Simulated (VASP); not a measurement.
## A VASP study of NiTe2 (Melonite) (r2SCAN + rVV10): structure first, properties next

Aim: relax NiTe2 (Melonite) with r2SCAN + rVV10, compute its properties on that cell and hold them against experiment. The steps: relaxing cell and atoms (r2SCAN + rVV10), single point with fields (r2SCAN + rVV10), band structure (r2SCAN + rVV10), density of states (r2SCAN + rVV10), zone-centre phonons (r2SCAN + rVV10) and band structure (r2SCAN + rVV10 + SOC). The start is a cell from a database of measured crystal structures.

Main program and level: VASP 6.6.1; r2SCAN with rVV10, spin-polarised from a ferromagnetic start (one magnetic atom a cell); plane waves and PAW (Ni, Te), in the first sound run; inputs show where later runs differ.

**What experiment says.**

“Topological Type-II Dirac Fermions Approaching the Fermi Level in a Transition Metal Dichalcogenide NiTe2” (2018, arxiv:1808.07610) reports for NiTe2, CdI2-type trigonal (1T), by powder XRD, Rietveld (crystals grown from Te solution, 300 K): lattice constant a (a from Rietveld refinement) 3.855 ± 0.0009 Å; Raman mode (Eg (tentative assignment)) about 76 cm⁻¹ [tentative assignment: paper says the peak is probably the Eg mode].

Report form: the programs' logs are mostly left out.

The database entry behind the starting cell differs from later determinations by our own check (c about 0.7 % long), so it need not match the best structure at ambient conditions.

## (1) Set-up

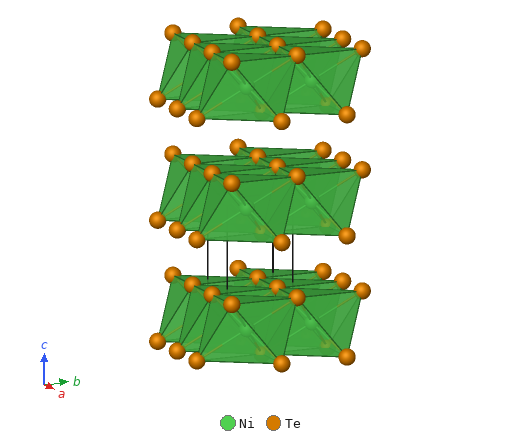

The cell as given, slightly off an axis (nickel green, tellurium orange). 2×1×2 cells are drawn. Some periodic images of atoms are drawn too.

## (2) Relaxing cell and atoms (r2SCAN + rVV10)

The start need not lie at this functional's minimum. ISIF = 3 frees volume, shape and positions, and EDIFFG sets the threshold on forces and stress at which the search stops. r2SCAN adds the kinetic-energy density, costs more than a GGA and is run with LASPH. LUSE_VDW switches on a nonlocal correlation term for dispersion.

File INCAR:

```
SYSTEM = NiTe2
PREC = Accurate
ENCUT = 400
EDIFF = 1E-06
NELM = 100
ISMEAR = 0
SIGMA = 0.05
LREAL = .FALSE.
ALGO = Normal
METAGGA = R2SCAN
LUSE_VDW = .TRUE.
IVDW_NL = 2
BPARAM = 11.95
CPARAM = 0.0093
LASPH = .TRUE.
NBANDS = 18
ISPIN = 2
MAGMOM = 1 0 0
LMAXMIX = 4
LORBIT = 11
LWAVE = .FALSE.
LCHARG = .FALSE.
KPAR = 2
IBRION = 2
NSW = 60
ISIF = 3
EDIFFG = -0.01
```

File POSCAR:

```
NiTe2
1.0
    3.8610000000      0.0000000000      0.0000000000
   -1.9305000000      3.3437240840      0.0000000000
    0.0000000000      0.0000000000      5.2970000000
Ni Te
1 2
Direct
    0.0000000000      0.0000000000      0.0000000000
    0.3333333333      0.6666666667      0.2500000000
    0.6666666667      0.3333333333      0.7500000000
```

File KPOINTS:

```
Automatic mesh
0
Gamma
8 8 5
0 0 0
```

PAW data sets: Ni and Te (PBE family, release 64).

The run is started by

```sh
mpirun -np 2 vasp_std
```

It took 8.2 min on 2 MPI ranks of Intel Xeon Platinum 8488C (Sapphire Rapids), shared host; peak memory 0.69 GiB.

The cell holds one magnetic atom, so no antiferromagnetic order fits into it. The k-mesh is coarse for a metal. The PAW data sets were made with PBE, which is usual practice but a small mismatch for other functionals. The run keeps the 12 symmetry operations of its start, so it cannot find a distortion of lower symmetry.

The steps of the relaxation:

| step | energy less that of the first step (eV) | largest force (eV/Å) | pressure (GPa) | volume (Å³) |
| --- | --- | --- | --- | --- |
| 1 | 0.0000 | 0.1812 | -1.10 | 68.38 |
| 2 | -0.0009 | 0.0532 | 1.18 | 66.84 |
| 3 | -0.0036 | 0.0613 | 0.14 | 67.56 |
| 4 | -0.0042 | 0.0340 | 0.09 | 67.65 |
| 5 | -0.0044 | 0.0005 | 0.03 | 67.76 |

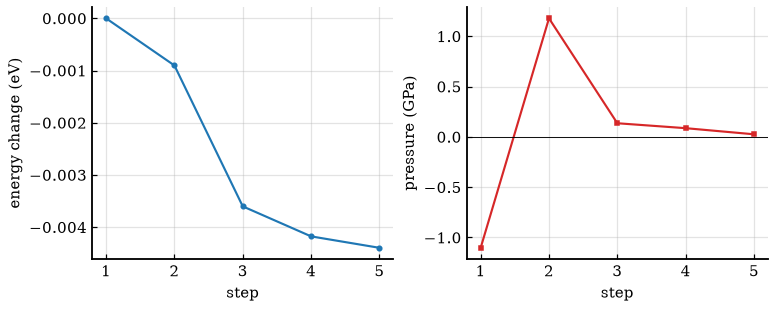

Energy and pressure along the relaxation.

```
conventional cell, symmetrised  before  after  change
                         a (Å)   3.861  3.858  -0.1 %
                         b (Å)   3.861  3.858  -0.1 %
                         c (Å)   5.297  5.256  -0.8 %
              volume (Å³/atom)   22.79  22.59  -0.9 %
```

The atoms that moved most (Å, as changes of fractional coordinates times the final cell):

```csv
atom,dx,dy,dz,length
Te2,0.000,0.000,-0.011,0.011
Te3,0.000,0.000,0.011,0.011
```

Final coordinates:

```
Ni Te
1.0
     3.85811    0.00000    0.00000
    -1.92906    3.34122    0.00000
     0.00000    0.00000    5.25624
Ni Te
1 2
Cartesian
  0.0000 0.0000 0.0000
  0.0000 2.2275 1.3027
  1.9291 1.1137 3.9536
```

Numbers from this step:

```
electrons                                         : 22
bands                                             : 18
irreducible k-points                              : 40
symmetry operations                               : 12
free energy (TOTEN)                               : -62.9271 eV
energy at zero smearing                           : -62.9264 eV
Fermi energy                                      : 8.092 eV
pressure                                          : 0.02568 GPa
moment of the cell, from the last line of the log : 0.2588 μB
metallic                                          : yes
SCF cycles over all ionic steps                   : 50
```

Spin moment in the PAW sphere by atom:

```
atom  spin moment in the PAW sphere (μB)
 Ni1                               0.227
 Te2                               0.005
 Te3                               0.005
```

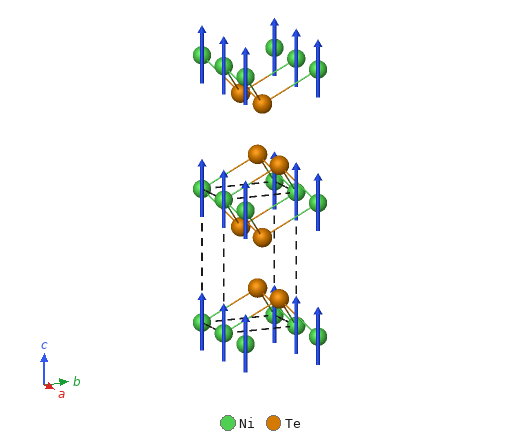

Spin moment in the PAW sphere as arrows, the longest 0.227 μB. Up and down stand for the sign. Arrows give size and sign along the axis of quantisation, drawn up and down the page. Bonds to atoms that aren't drawn are left out. 2×1×2 cells are drawn. Some periodic images of atoms are drawn too.

It ends with a largest force of 0.001 eV/Å and a pressure of 0.03 GPa. The volume lies -0.9 % from that of the database's start, which holds the thermal and zero-point expansion of its experiment.

## (3) Single point with fields (r2SCAN + rVV10)

A single point on the relaxed cell gives a clean self-consistent state, with density, ELF and potential written out.

Edit INCAR of step 2 so:

```diff
@@ -21,7 +21,5 @@
 LWAVE = .FALSE.
-LCHARG = .FALSE.
-KPAR = 2
-IBRION = 2
-NSW = 60
-ISIF = 3
-EDIFFG = -0.01
+LCHARG = .TRUE.
+ISIF = 2
+LELF = .TRUE.
+LVHAR = .TRUE.
```

File POSCAR:

```
NiTe2
1.0
    3.8581122831      0.0000000000      0.0000000000
   -1.9290561415      3.3412232478      0.0000000000
    0.0000000000      0.0000000000      5.2562378398
Ni Te
1 2
Direct
    0.0000000000      0.0000000000      0.0000000000
    0.3333333333      0.6666666667      0.2478303056
    0.6666666667      0.3333333333      0.7521696944
```

KPOINTS is that of step 2.

The run is started by

```sh
mpirun -np 2 vasp_std
```

The job ended after 2.4 min (2 MPI ranks; peak memory 0.47 GiB; 4.6 min of CPU time).

With spin, VASP writes an ELF for each channel.

Numbers from this step:

```yaml
scf_cycles: 17
free_energy_toten: -62.9264 eV
energy_at_zero_smearing: -62.9258 eV
pressure: -0.05082 GPa
```

Valence electrons inside each PAW sphere by angular momentum. Sphere charges, by row:

```csv
atom,s (e),p (e),d (e),tot (e)
Ni1,0.449,0.529,8.382,9.359
Te2,1.405,1.905,0.063,3.374
Te3,1.405,1.905,0.063,3.374
```

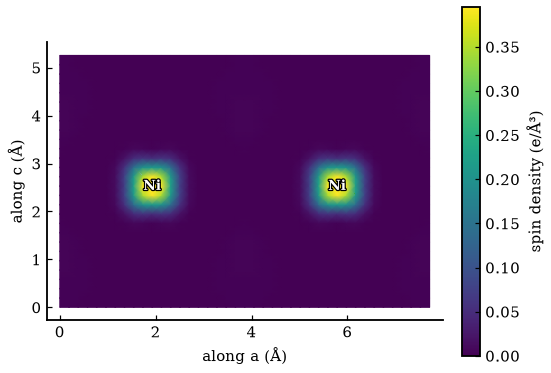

Spin density in the ac plane at fractional y = 0.000, with atoms of Ni within 0.2 Å of it. The map starts off the cell's origin, so that atoms lie inside it.

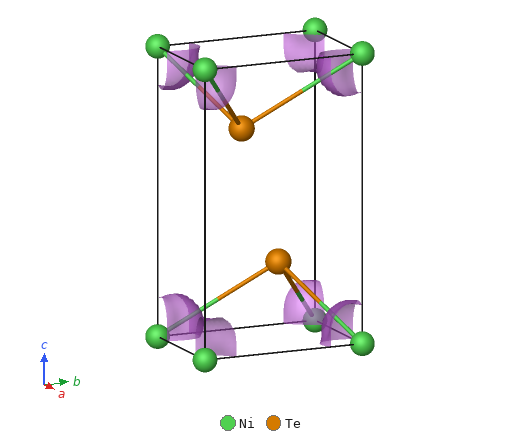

Surface of spin density = 0.012 e/Å³, which holds about 70 % of the integral of its size. Bonds to atoms that aren't drawn are left out.

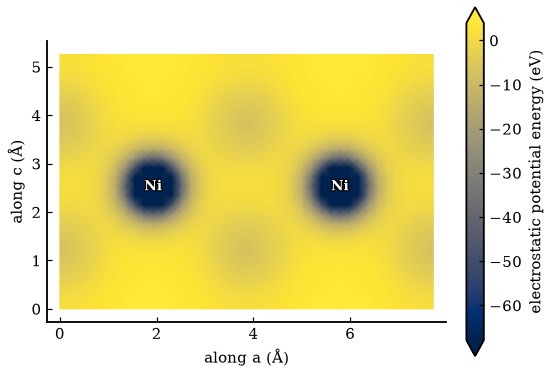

Electrostatic potential energy in the ac plane at fractional y = 0.000, with atoms of Ni within 0.2 Å of it. With pseudopotentials it is smooth inside the atoms' cores, unlike the true potential. The map starts off the cell's origin, so that atoms lie inside it.

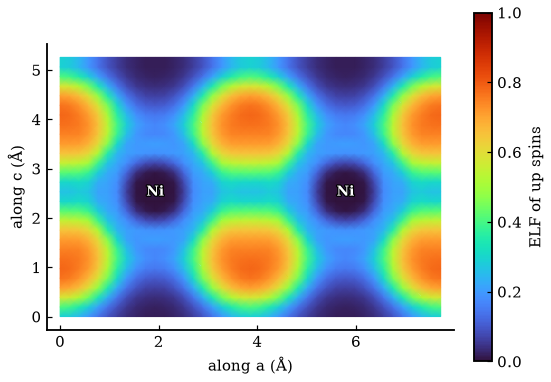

ELF of up spins in the ac plane at fractional y = 0.000, with atoms of Ni within 0.2 Å of it. It is the smooth field of the valence electrons, not physical close to the nuclei. The map starts off the cell's origin, so that atoms lie inside it.

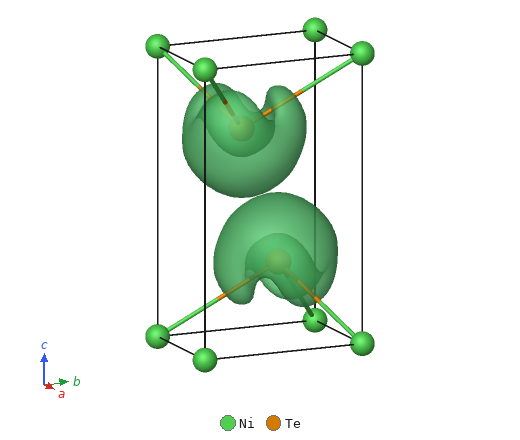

Surface of ELF of up spins = 0.8. Bonds to atoms that aren't drawn are left out.

In this run the pressure is -0.05 GPa, small enough to go on.

## (4) Band structure (r2SCAN + rVV10)

This step: r2SCAN with rVV10, spin-polarised from a ferromagnetic start; plane waves and PAW (Ni, Te) (VASP 6.6.1).

The mesh alone shows little of the dispersion and can miss band extrema, so KPOINTS_OPT adds a path through the symmetry points after the self-consistent cycle.

Edit INCAR of step 3 so:

```diff
@@ -15,5 +15,5 @@
 LASPH = .TRUE.
-NBANDS = 18
+NBANDS = 25
 ISPIN = 2
-MAGMOM = 1 0 0
+MAGMOM = 0.227 0.005 0.005
 LMAXMIX = 4
@@ -21,5 +21,3 @@
 LWAVE = .FALSE.
-LCHARG = .TRUE.
-ISIF = 2
-LELF = .TRUE.
-LVHAR = .TRUE.
+LCHARG = .FALSE.
+KPAR = 2
```

POSCAR is that of step 3.

KPOINTS is that of step 3.

File KPOINTS_OPT:

```
Line mode
16
Line-mode
Reciprocal
  0.00000000   0.00000000   0.00000000 GAMMA
  0.50000000   0.00000000   0.00000000 M

  0.50000000   0.00000000   0.00000000 M
  0.33333333   0.33333333   0.00000000 K

  0.33333333   0.33333333   0.00000000 K
  0.00000000   0.00000000   0.00000000 GAMMA

  0.00000000   0.00000000   0.00000000 GAMMA
  0.00000000   0.00000000   0.50000000 A

  0.00000000   0.00000000   0.50000000 A
  0.50000000   0.00000000   0.50000000 L

  0.50000000   0.00000000   0.50000000 L
  0.33333333   0.33333333   0.50000000 H

  0.33333333   0.33333333   0.50000000 H
  0.00000000   0.00000000   0.50000000 A

  0.50000000   0.00000000   0.50000000 L
  0.50000000   0.00000000   0.00000000 M

  0.33333333   0.33333333   0.00000000 K
  0.33333333   0.33333333   0.50000000 H
```

The run is started by

```sh
mpirun -np 2 vasp_std
```

Elapsed: 6.2 min, on 2 MPI ranks; peak memory 0.69 GiB.

Spin-orbit coupling is off here; with elements this heavy it splits and shifts levels by tenths of an eV or more.

This step gave:

```yaml
bands: 25
pressure: -0.1098 GPa
```

Spin up. Electronic bands along the path, in eV, zero at the Fermi level; # counts the bands kept:

```
    point     #6     #7     #8     #9    #10    #11   #12   #13
        Γ  -2.00   0.23   0.23   0.81   0.81   2.48  4.01  6.03
        M  -3.15  -2.38  -2.32  -2.04  -0.13   2.00  3.44  6.29
        K  -2.44  -2.18  -1.74  -1.74  -0.55  -0.55  3.39  7.75
        Γ  -2.00   0.23   0.23   0.81   0.81   2.48  4.01  6.03
        A  -1.76  -0.83  -0.34  -0.34   1.56   1.56  5.04  5.61
        L  -2.36  -2.28  -2.28  -0.39   0.32   1.08  4.72  5.34
        H  -2.83  -2.38  -2.10  -2.10   2.16   2.16  7.30  7.30
        A  -1.76  -0.83  -0.34  -0.34   1.56   1.56  5.04  5.61
jump to L  -2.36  -2.28  -2.28  -0.39   0.32   1.08  4.72  5.34
        M  -3.15  -2.38  -2.32  -2.04  -0.13   2.00  3.44  6.29
jump to K  -2.44  -2.18  -1.74  -1.74  -0.55  -0.55  3.39  7.75
        H  -2.83  -2.38  -2.10  -2.10   2.16   2.16  7.30  7.30
```

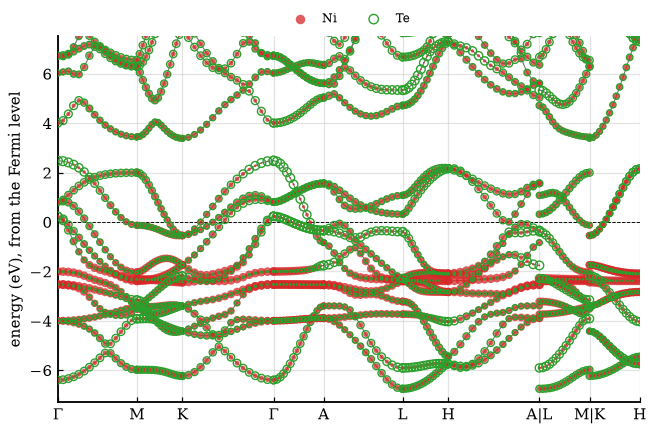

Electronic bands along the path; dots are coloured as in the legend, and their area grows with the weight.

Spin down. Electronic bands along the path, in eV, zero at the Fermi level; # counts the bands kept:

```csv
point,#6,#7,#8,#9,#10,#11,#12,#13
Γ,-1.85,0.22,0.22,1.05,1.05,2.48,4.02,6.07
M,-3.06,-2.21,-2.16,-1.78,0.16,2.21,3.51,6.32
K,-2.29,-2.18,-1.63,-1.63,-0.15,-0.15,3.43,7.79
Γ,-1.85,0.22,0.22,1.05,1.05,2.48,4.02,6.07
A,-1.74,-0.76,-0.34,-0.34,1.80,1.80,5.04,5.62
L,-2.21,-2.15,-2.08,-0.41,0.59,1.31,4.77,5.38
H,-2.41,-2.22,-1.94,-1.94,2.32,2.32,7.34,7.34
A,-1.74,-0.76,-0.34,-0.34,1.80,1.80,5.04,5.62
jump to L,-2.21,-2.15,-2.08,-0.41,0.59,1.31,4.77,5.38
M,-3.06,-2.21,-2.16,-1.78,0.16,2.21,3.51,6.32
jump to K,-2.29,-2.18,-1.63,-1.63,-0.15,-0.15,3.43,7.79
H,-2.41,-2.22,-1.94,-1.94,2.32,2.32,7.34,7.34
```

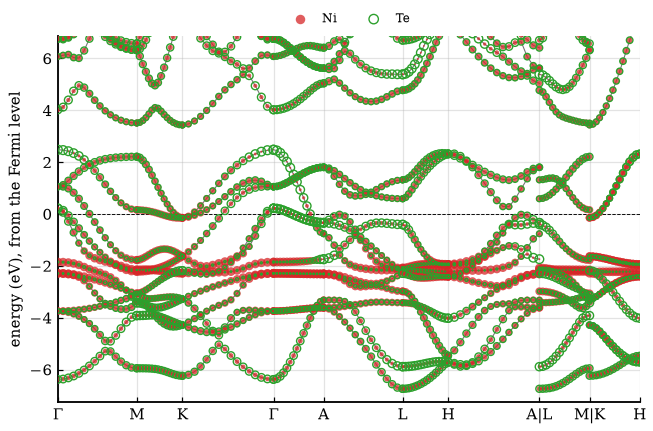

Electronic bands along the path; dots are coloured as in the legend, and their area grows with the weight.

There is no gap at this level.

## (5) Density of states (r2SCAN + rVV10)

Here the states are counted by energy and projected on the atoms. The mesh is finer than in the run before.

Edit INCAR of step 4 so:

```diff
@@ -5,3 +5,3 @@
 NELM = 100
-ISMEAR = 0
+ISMEAR = -5
 SIGMA = 0.05
@@ -23 +23,2 @@
 KPAR = 2
+NEDOS = 2001
```

POSCAR is that of step 4.

File KPOINTS:

```
Automatic mesh
0
Gamma
12 12 8
0 0 0
```

The run is started by

```sh
mpirun -np 2 vasp_std
```

Elapsed: 7.4 min, on 2 MPI ranks; peak memory 0.92 GiB.

The moments of the start collapse, so the state is non-magnetic; other starts or orders were not tried. With tetrahedra the forces and stress of a metal are not exact derivatives of the energy.

This step gave:

```yaml
scf_cycles: 19
irreducible_k_points: 131
free_energy_toten: -62.9325 eV
fermi_energy: 8.166 eV
pressure: -0.1694 GPa
dos_at_the_fermi_level: 1.438 states/eV/cell
```

The spin moment in the PAW sphere vanishes on all atoms.

The density of states has structure finer than the step of the table below, so its rows give means over 1 eV, whole bins alone (the curve runs from -12.0 to 6.27 eV). Peaks (eV: height): total -11.5: 3.07, -3.8: 5.40, -2.8: 5.36, -2.3: 15.3; Ni d -2.3: 13.3; Te p -5.7: 0.819, -3.8: 1.33, -2.9: 0.842, 1.5: 1.04; Ni p -3.8: 0.117, -2.1: 0.123, -1.5: 0.134, 5.7: 0.110; Te s -11.5: 2.07.

States under -12.0 eV and over 6.3 eV are left out; both spin channels agree and are summed. Table of density of states by energy, zero at the Fermi level; means over each step; values in states/eV/cell:

```csv
energy (eV),total,Ni d,Te p,Ni p,Te s,Ni s
-11,1.09,0.0306,0.00806,0.0179,0.754,0.00752
-10,0,0,0,0,0,0
-9,0,0,0,0,0,0
-8,0,0,0,0,0,0
-7,0.108,0.00535,0.0339,9.5e-4,0.00145,0.0133
-6,1.76,0.120,0.562,0.0379,0.0434,0.144
-5,1.55,0.208,0.488,0.0460,0.0539,0.0673
-4,3.15,1.16,0.824,0.0815,0.0446,0.0507
-3,3.84,2.20,0.659,0.0811,0.0245,0.0266
-2,5.18,3.82,0.472,0.0903,0.0336,0.0432
-1,1.74,0.578,0.529,0.0926,0.0372,0.00984
0,1.47,0.488,0.452,0.0399,0.0438,0.00919
1,2.02,0.579,0.764,0.0259,0.0374,0.0118
2,1.08,0.243,0.512,0.00847,0.00900,0.00302
3,0.00759,8.7e-4,4.6e-4,2.8e-5,4.3e-5,0.00119
4,0.832,0.0571,0.0711,0.0183,0.0129,0.146
5,1.41,0.0582,0.131,0.0600,0.0369,0.164
```

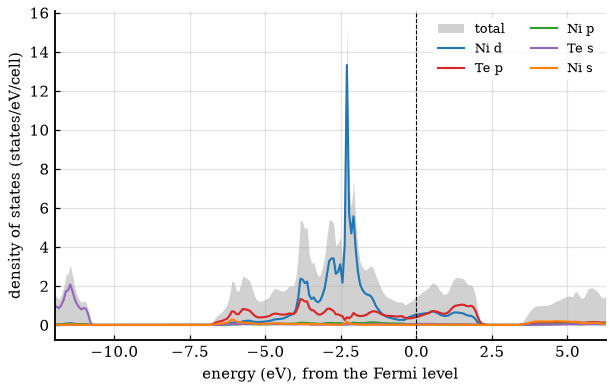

Density of states, plotted against energy.

Force by atom:

```
atom  x (eV/Å)  y (eV/Å)  z (eV/Å)    size
 Ni1    0.0000    0.0000    0.0000  0.0000
 Te2    0.0000    0.0000   -0.0584  0.0584
 Te3    0.0000    0.0000    0.0584  0.0584
```

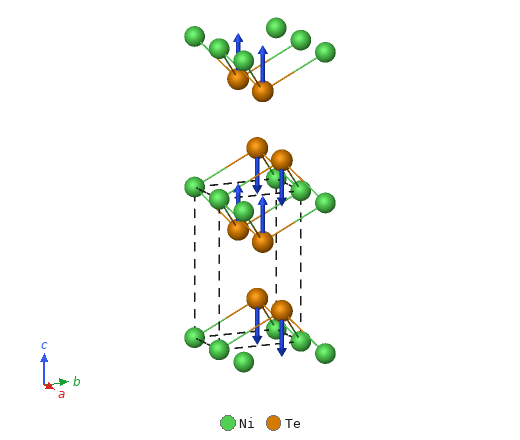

Force as arrows, the longest 0.0584 eV/Å. Bonds to atoms that aren't drawn are left out. 2×1×2 cells are drawn. Some periodic images of atoms are drawn too.

The finer mesh and the other smearing move the Fermi level by +0.07 eV from the 8×8×5 run, one measure of the sampling error in the zero of the bands above. Of the states within 0.3 eV of the Fermi level, the largest shares in the PAW spheres are Ni d 35 % and Te p 29 %. The rest lies in smaller channels or between the spheres.

## (6) Zone-centre phonons (r2SCAN + rVV10)

Zone-centre modes test whether the atoms sit at a minimum within this cell. IBRION = 6 takes the force constants from differences of forces between displaced cells, so the forces must be tight.

File INCAR:

```
SYSTEM = NiTe2
PREC = Accurate
ENCUT = 400
EDIFF = 1E-08
NELM = 100
ISMEAR = 1
SIGMA = 0.2
LREAL = .FALSE.
ALGO = Normal
METAGGA = R2SCAN
LUSE_VDW = .TRUE.
IVDW_NL = 2
BPARAM = 11.95
CPARAM = 0.0093
LASPH = .TRUE.
NBANDS = 18
ISPIN = 2
MAGMOM = 0.227 0.005 0.005
LMAXMIX = 4
LORBIT = 11
LWAVE = .FALSE.
LCHARG = .FALSE.
KPAR = 2
IBRION = 6
NFREE = 2
POTIM = 0.015
ISIF = 2
NSW = 1
```

POSCAR is that of step 5.

KPOINTS is that of step 5.

The run is started by

```sh
mpirun -np 2 vasp_std
```

The job ended after 65 min (2 MPI ranks; peak memory 2.5 GiB).

The last energy, forces, stress and levels in OUTCAR belong to the last displaced cell, not to the cell of POSCAR.

Numbers from this step:

```yaml
bands: 18
pressure_of_the_cell: -0.1997 GPa
largest_force_of_the_cell: 0.02720 eV/Å
```

Modes at Γ, with each element's share of the kinetic energy:

| mode | frequency (cm⁻¹) | symmetry | Ni % | Te % |
| --- | --- | --- | --- | --- |
| 1 | -2.6 | acoustic | 20 | 80 |
| 2 | -1.0 | acoustic | 18 | 82 |
| 3 | -1.0 | acoustic | 18 | 82 |
| 4 | 79.2 | Eg | 0 | 100 |
| 5 | 79.2 | Eg | 0 | 100 |
| 6 | 142.4 | A1g | 0 | 100 |
| 7 | 206.6 | A2u | 80 | 20 |
| 8 | 224.4 | Eu | 82 | 18 |
| 9 | 224.4 | Eu | 82 | 18 |

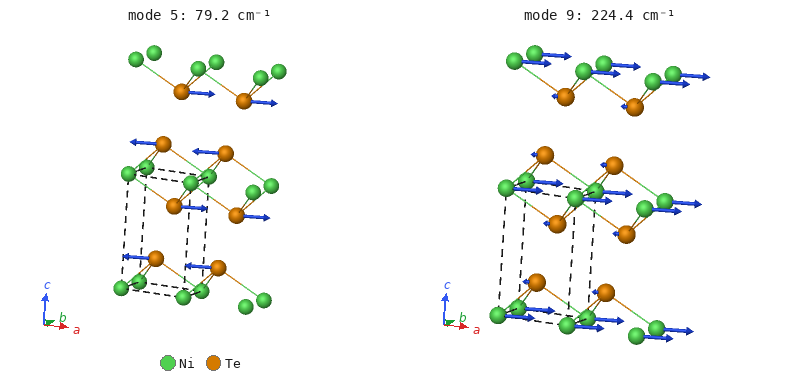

Displacement patterns of modes 5 and 9 at Γ; arrows are exaggerated. Bonds to atoms that aren't drawn are left out. 2×1×2 cells are drawn. Some periodic images of atoms are drawn too.

The three acoustic modes lie within 2.6 cm⁻¹ of zero, and all others are real. By the characters of their eigenvectors the optical modes sort into (cm⁻¹) Raman active: Eg 79, A1g 142; infrared active: A2u 207, Eu 224. With a centre of inversion no mode is active in both.

## Correction: a moment that belongs to the k mesh

The ground-state single point of NiTe2 at r2SCAN with rVV10 has an 8×8×5 mesh, and keeps a small moment. On a coarse mesh a few levels that happen to lie at the Fermi level act like a peak in the density of states, and the run can gain energy by splitting them. VASP doesn't warn of that.

Below, "first run" is the ground-state single point of NiTe2 at r2SCAN with rVV10. The reruns start from the same moments, on denser meshes and with a tighter EDIFF, since a dying moment fades slowly. Changes from the first run's INCAR to the rerun's:

```diff
-EDIFF = 1E-06
+EDIFF = 1E-08
-NELM = 100
+NELM = 400
-LELF = .TRUE.
+KPAR = 4
```

The rerun's KPOINTS:

```
Automatic mesh
0
Gamma
24 24 16
0 0 0
```

KPAR sets how the ranks divide the work, and VASP may round the number of bands up to suit it. Started by `mpirun -np 8 vasp_std`, the last run ends with:

```text
DAV:  22    -0.629320376986E+02    0.33888E-08   -0.22294E-08 34928   0.235E-03
Total rVV10 correction in eV:      0.5327615    29.8114367
Total rVV10 correction in eV:      0.5327615    29.8114367
Total rVV10 correction in eV:      0.5327615    29.8114367
Total rVV10 correction in eV:      0.5327615    29.8114367
Total rVV10 correction in eV:      0.5327612    29.8114367
Total rVV10 correction in eV:      0.5327612    29.8114367
Total rVV10 correction in eV:      0.5327612    29.8114367
Total rVV10 correction in eV:      0.5327612    29.8114367
   1 F= -.62932038E+02 E0= -.62931034E+02  d E =-.200818E-02  mag=     0.0000
```

The runs side by side:

| run | k mesh | moment of the cell (μB) | largest atomic moment (μB) | wall time |
| --- | --- | --- | --- | --- |
| first run | 8×8×5 | 0.259 | 0.227 | 2.4 min on 2 ranks |
| the same again | 8×8×5 | 0.259 | 0.227 | 3.4 min on 2 ranks |
| test | 12×12×8 | 0.136 | 0.119 | 13 min on 2 ranks |
| test | 16×16×10 | 0.027 | 0.024 | 15 min on 4 ranks |
| test | 20×20×12 | 0.000 | 0.000 | 41 min on 4 ranks |
| rerun | 24×24×16 | 0.000 | 0.000 | 44 min on 8 ranks |

The last three rows agree within 0.027 μB, so the tabulated values have converged to about that. The first run was on 2 MPI ranks of Intel Xeon Platinum 8488C (Sapphire Rapids), shared host. The later ones used another build of VASP 6.6.1, on AMD EPYC (Zen 3 and Zen 4) in virtual machines on shared hosts, so their times compare only roughly.

The moment of the cell goes from 0.259 to 0.000 μB and the largest atomic moment goes from 0.227 to 0.000 μB. So at this level NiTe2 has no moment. The moments, spin densities and the splitting of spin-up and spin-down bands above all come from the coarse mesh.

(Part 1 of 2 ends here.)

[Lines on the potential files, build, host, timing and source positions are cut from VASP's logs without a mark.]

[Logs are printed without paths, hosts, clocks, repeated set-up lines and the standing remarks that a program may print on its own settings, such as how far it seeks lower states.]

[Hosts, paths, dates, database ids (printed as entryN), source tags and the programs' standing remarks are cut or masked in the printed files.]

[A measured line is paired with the nearest computed mode of its activity, which favours agreement.]

[In band tables of VASP the shares of atoms and orbitals are scaled to a sum of 1 inside the atoms' spheres.]
